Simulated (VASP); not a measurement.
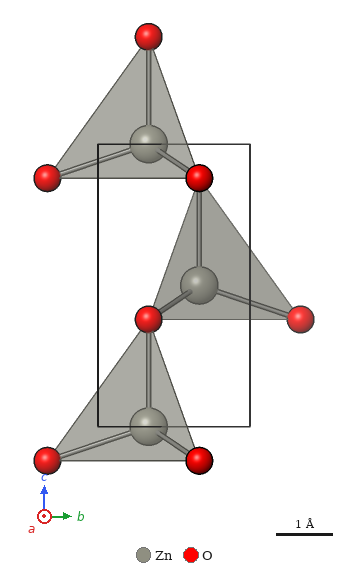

This is the input geometry for a relaxation of crystalline ZnO (set up in P6_3mc). The picture is a polyhedral view of the cell of the calculation, seen along the a axis.

The run lets cell and atoms move.

All numbers below come from VASP 6.6.1, Kohn-Sham DFT of a periodic cell, LDA, VASP PAW LDA potentials, recommended.

Input file:
```
SYSTEM = ZnO
PREC = Accurate
ENCUT = 350
EDIFF = 1E-7
ISMEAR = 0
SIGMA = 0.02
LREAL = .FALSE.
LASPH = .TRUE.
NELM = 100
ALGO = Fast
ISIF = 3
LWAVE = .FALSE.
LCHARG = .FALSE.
GGA = CA
IBRION = 2
NSW = 80
EDIFFG = -0.002
KPAR = 4
```

Launched with:
```bash
cat potpaw_LDA.64/Zn/POTCAR potpaw_LDA.64/O/POTCAR > POTCAR
mpirun -np 4 vasp_std > vasp.out
```

The structure:
```
Zn O
1.0
     3.14593    0.00000    0.00000
    -1.57297    2.72446    0.00000
     0.00000    0.00000    5.06752
Zn O
2 2
Direct
  0.33333 0.66667 0.49984
  0.66667 0.33333 0.99984
  0.66667 0.33333 0.37917
  0.33333 0.66667 0.87917
```

> What does the optimiser find from here?

The atoms keep their places relative to the cell (all moves are under 0.005 Å). Cell: a = b 3.146 → 3.125 Å (−0.7 %), c 5.068 → 5.043 Å (−0.5 %). Volume −1.8 %. Some distances before and after: O–Zn 1.922 → 1.910 Å. The space group stays P6_3mc (No. 186). The energy falls by 11.9 meV per cell of the calculation in 12 geometry steps. The largest force component goes from 0.00081 to 0.00079 eV/Å. The pressure goes from −4.77 to −0.01 GPa. At step 1 the optimiser overshot: the energy rose above the start, and later steps came back.

Step by step:

| step | E − E(0), meV/atom | largest force component, eV/Å | pressure, GPa | volume, Å³/atom |
| --- | --- | --- | --- | --- |
| 0 | 0.00 | 0.0008 | -4.77 | 10.858 |
| 1 | 4.41 | 0.0151 | 7.99 | 10.359 |
| 2 | -2.96 | 0.0055 | -0.07 | 10.662 |
| 3 | -2.96 | 0.0057 | 0.04 | 10.658 |
| 4 | -2.96 | 0.0063 | 0.05 | 10.658 |
| 5 | -2.97 | 0.0086 | 0.06 | 10.658 |
| 6 | -2.97 | 0.0046 | -0.02 | 10.660 |
| 7 | -2.97 | 0.0036 | 0.01 | 10.661 |
| 8 | -2.97 | 0.0022 | -0.07 | 10.661 |
| 9 | -2.97 | 0.0030 | -0.02 | 10.661 |
| 10 | -2.97 | 0.0024 | -0.03 | 10.661 |
| 11 | -2.97 | 0.0024 | -0.03 | 10.661 |
| 12 | -2.97 | 0.0008 | -0.01 | 10.660 |

Run time: the LDA cell relaxation behind this (4 atoms in its input) took 20 s of wall time on 4 MPI ranks of AMD EPYC 7R13 (Zen 3). The host was shared with other jobs.

Follow-up:

A setting needs another look in the VASP run above. ENCUT = 350 eV lies below the default cutoff (ENMAX) of the O potential. An incomplete basis shows most in the stress, where it acts as a false pressure (Pulay stress), and so also in a relaxed cell. The usual choice for stresses is about 1.3 times the largest ENMAX.

The run was repeated with this line in the INCAR, all else as before:

```
ENCUT = 520
```

|  | first run | second run |
| --- | --- | --- |
| relaxed volume per atom (Å³) | 10.66 | 11.42 |
| relaxed length of the first cell vector (Å) | 3.125 | 3.196 |
| relaxed length of the third cell vector (Å) | 5.043 | 5.164 |
| gap on the k mesh (eV) | 0.90 | 0.80 |

With the change the relaxed volume per atom grows by 0.76 Å³ (7.1 %) and the gap falls by 0.10 eV. As far as this setting goes, the second run's values are the better ones. The other settings and the input cell are as before, and weren't tested.

Both runs used VASP 6.6.1, the later one in a build with local bug fixes that don't change this comparison. The second took 79 s on one core of an Intel Xeon 6975P-C, on a shared host.
